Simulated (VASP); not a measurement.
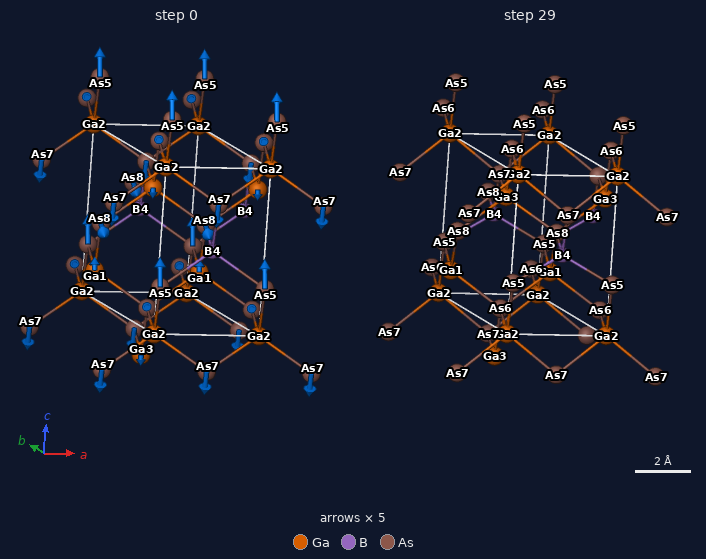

The structure of solid Ga3BAs4 (a generated structure, set up in Cm) before (left) and after (right) a relaxation, at one scale. The blue arrows give the displacements (the part carried along by the change of the cell is left out), 5 times their true length.

The picture is a ball-and-stick view of the cell of the calculation, seen slightly off an axis.

The run lets cell and atoms move.

All numbers below come from VASP 6.6.1, Kohn-Sham DFT of a periodic cell, PBEsol, VASP PAW PBE potentials, recommended.

The input:
```
SYSTEM = Ga3BAs4
  ALGO = Fast
  EDIFF = 1E-6
  EDIFFG = -0.01
  ENCUT = 200
  GGA = PS
  IBRION = 2
  ISIF = 3
  ISMEAR = 0
  KPAR = 2
  LASPH = .True.
  LCHARG = .False.
  LREAL = .False.
  LWAVE = .False.
  NELM = 60
  NSW = 40
  PREC = Accurate
  SIGMA = 0.02
```

Launched with:
```bash
cat potpaw_PBE.64/Ga_d/POTCAR potpaw_PBE.64/B/POTCAR potpaw_PBE.64/As/POTCAR > POTCAR
mpirun -np 2 vasp_std > vasp.out
```

> What changed between the two?

After 29 geometry steps the energy has fallen by 368 meV per atom. Largest force component: 2.5 eV/Å at the start, 0.0063 eV/Å at the end. Pressure: −24.68 GPa at the start and −0.01 GPa at the end. As8 moves most relative to the cell: 0.27 Å roughly along [−1 −2 0]. By element the largest moves are As 0.27 Å, Ga 0.11 Å, B 0.01 Å. Cell: a 3.894 → 3.687 Å (−5.3 %), b 6.745 → 6.420 Å (−4.8 %), c 6.745 → 6.428 Å (−4.7 %), α 99.6° → 99.4°. Volume −14.0 %. Some distances before and after: As7–As8 3.894 → 3.327 Å, B4–As8 2.385 → 2.011 Å, B4–As7 2.385 → 2.048 Å, B4–As5 2.385 → 2.139 Å. Among the angles between lasting bonds that change: As5–B4–As5 109.5° → 119.0°, B4–As5–B4 109.5° → 119.0°, Ga1–As8–Ga3 109.5° → 100.2°. The space group stays Cm (No. 8). At step 1 the optimiser overshot: the energy rose above the start, and later steps came back. The volume changes by over a tenth within one run on a fixed set of plane waves, so the end point should be relaxed again from the new cell.

Run time: the PBEsol cell relaxation behind this (8 atoms in its input) needed 12 min of wall time on 2 MPI ranks of Intel Xeon Platinum 8559C (Emerald Rapids). The host was shared, so the time is rough.

Refining the calculation:

A setting needs another look in the VASP run above. ENCUT = 200 eV lies below the default cutoff (ENMAX) of the B potential. An incomplete basis shows most in the stress, where it acts as a false pressure (Pulay stress), and so also in a relaxed cell. The usual choice for stresses is about 1.3 times the largest ENMAX.

The run was repeated with this line in the INCAR, all else as before:

```
ENCUT = 420
```

|  | first run | second run |
| --- | --- | --- |
| relaxed volume per atom (Å³) | 17.95 | 20.15 |
| relaxed length of the first cell vector (Å) | 3.687 | 3.832 |
| relaxed length of the second cell vector (Å) | 6.420 | 6.658 |
| relaxed length of the third cell vector (Å) | 6.428 | 6.691 |
| gap on the k mesh (eV) | 0.44 | 0.34 |

With the change the relaxed volume per atom grows by 2.20 Å³ (12 %) and the gap falls by 0.10 eV. As far as this setting goes, the second run's values are the better ones. The other settings and the input cell are as before, and weren't tested.

Both runs used VASP 6.6.1, the later one in a build with local bug fixes that don't change this comparison. The second took 55 min on one core of an Intel Xeon Platinum 8375C, on a shared host.
